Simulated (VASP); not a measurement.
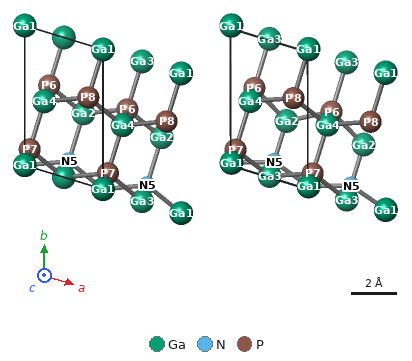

Two geometries of crystalline Ga₄P₃N (a generated structure, set up in Cm), drawn at one scale. One is the start of a relaxation, the other its converged end. Style: ball-and-stick. Shown: the cell of the calculation, repeated 2 × 1 × 1 with one cell outlined, along the c axis.

Computed with Kohn-Sham DFT of a periodic cell, LDA, VASP PAW LDA potentials, recommended (VASP 6.6.1). Set-up: plane-wave cutoff 300 eV; k-point mesh 4 × 4 × 2; occupations gaussian; smearing width 0.02 eV; no spin polarisation.

Which one is relaxed?

Answer. The right one is the relaxed one. The run lets cell and atoms move. After 20 geometry steps the energy has fallen by 177 meV per atom. Largest force component: 3.1 eV/Å at the start, 0.0041 eV/Å at the end. Pressure: −3.10 GPa at the start and 0.02 GPa at the end. Ga2 moves most relative to the cell: 0.30 Å roughly along [−1 −2 0]. By element the largest moves are Ga 0.30 Å, P 0.12 Å, N 0.02 Å. Cell: a 3.688 → 3.636 Å (−1.4 %), b 6.388 → 6.273 Å (−1.8 %), c 6.388 → 6.258 Å (−2.0 %), α 99.6° → 100.1°. Volume −5.3 %. Near-neighbour distances that change, for instance: Ga2–N5 2.258 → 1.932 Å, Ga3–N5 2.258 → 1.967 Å, Ga1–N5 2.258 → 2.079 Å, Ga1–P7 2.258 → 2.380 Å. Bond angles that change, for instance: N5–Ga1–N5 109.5° → 121.9°, Ga1–N5–Ga1 109.5° → 121.9°, P6–Ga2–P8 109.5° → 98.6°. The space group stays Cm (No. 8).

Run time: the LDA cell relaxation behind this (8 atoms in its input) needed 3.8 min on 2 MPI ranks of AMD EPYC 7R13 (Zen 3). Command: `mpirun -np 2 vasp_std > vasp.out`. The host was shared with other jobs.

Refining the calculation:

There is a fault in the input of the VASP run above. ENCUT = 300 eV lies below the default cutoff (ENMAX) of the N potential. An incomplete basis shows most in the stress, where it acts as a false pressure (Pulay stress), and so also in a relaxed cell. The usual choice for stresses is about 1.3 times the largest ENMAX.

The run was repeated with this line in the INCAR, all else as before:

```
ENCUT = 520
```

|  | first run | second run |
| --- | --- | --- |
| relaxed volume per atom (Å³) | 16.79 | 17.23 |
| relaxed length of the first cell vector (Å) | 3.636 | 3.666 |
| relaxed length of the second cell vector (Å) | 6.273 | 6.325 |
| relaxed length of the third cell vector (Å) | 6.258 | 6.317 |

With the change the relaxed volume per atom grows by 0.44 Å³ (2.6 %). As far as this setting goes, the second run's values are the better ones. The other settings and the input cell are as before, and weren't tested. The table's cell vectors are those of the input file, which needn't be the axes named or drawn above.

Both runs used VASP 6.6.1, the later one in a build with local bug fixes that don't change this comparison. The second took 9.8 min on one core of an Intel Xeon 6975P-C, on a shared host.
